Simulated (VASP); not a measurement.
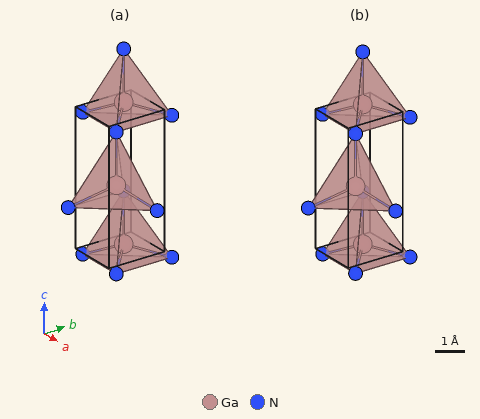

The structure of crystalline GaN (set up in P6_3mc) before (left) and after (right) a relaxation, at one scale.

A polyhedral model of the cell of the calculation, seen slightly off an axis.

The run lets cell and atoms move.

Level of theory: Kohn-Sham DFT of a periodic cell, LDA, VASP PAW LDA potentials, recommended in VASP.

Input file:
```
PREC     = Accurate       # precision mode
ENCUT    = 350            # plane-wave cutoff, eV
EDIFF    = 1E-7           # SCF threshold, eV
ISMEAR   = 0              # smearing method
SIGMA    = 0.02           # smearing width, eV
LREAL    = False          # projectors in reciprocal space
LASPH    = True           # aspherical terms in the spheres
NELM     = 60             # most SCF steps
ALGO     = Fast           # electronic algorithm
ISIF     = 3              # what is computed and relaxed
LWAVE    = False          # write WAVECAR
LCHARG   = False          # write CHGCAR
IBRION   = 2              # ionic algorithm
NSW      = 80             # ionic steps
EDIFFG   = -0.002         # ionic threshold
```

Launched with:
```bash
cat potpaw_LDA.64/Ga_d/POTCAR potpaw_LDA.64/N/POTCAR > POTCAR
mpirun -np 1 vasp_std > vasp.out
```

### What changed between the two?

Over 11 geometry steps the energy falls by 96.2 meV per cell of the calculation. Largest force component: 0.13 eV/Å at the start, 0.00033 eV/Å at the end. Pressure: −12.45 GPa at the start and 0.00 GPa at the end. No atom moves by more than 0.005 Å relative to the cell. Cell: a = b 3.180 → 3.121 Å (−1.9 %), c 5.166 → 5.087 Å (−1.5 %). Volume −5.2 %. Among the contacts that change: Ga–N 1.946 → 1.909 Å. The space group stays P6_3mc (No. 186). At step 1 the optimiser overshot: the energy rose above the start, and later steps came back.

Run time: the LDA cell relaxation behind this (4 atoms in its input) needed 68 s on one MPI rank of AMD EPYC 7R43 (Zen 3). The host was shared with other jobs, which can slow a run.

Refining the calculation:

There is a fault in the input of the VASP run above. ENCUT = 350 eV lies below the default cutoff (ENMAX) of the N potential. An incomplete basis shows most in the stress, where it acts as a false pressure (Pulay stress), and so also in a relaxed cell. The usual choice for stresses is about 1.3 times the largest ENMAX.

The run was repeated with this line in the INCAR, and nothing else changed:

```
ENCUT = 520
```

|  | first run | second run |
| --- | --- | --- |
| relaxed volume per atom (Å³) | 10.73 | 11.11 |
| relaxed length of the first cell vector (Å) | 3.121 | 3.158 |
| relaxed length of the third cell vector (Å) | 5.087 | 5.147 |
| gap on the k mesh (eV) | 2.32 | 2.11 |

With the change the relaxed volume per atom grows by 0.38 Å³ (3.5 %) and the gap falls by 0.21 eV. As far as this setting goes, the second run's values are the better ones. The other settings and the input cell are as before, and weren't tested.

Both runs used VASP 6.6.1, the later one in a build with local bug fixes that don't change this comparison. The second took 67 s on one core of an Intel Xeon Platinum 8259CL, on a shared host.
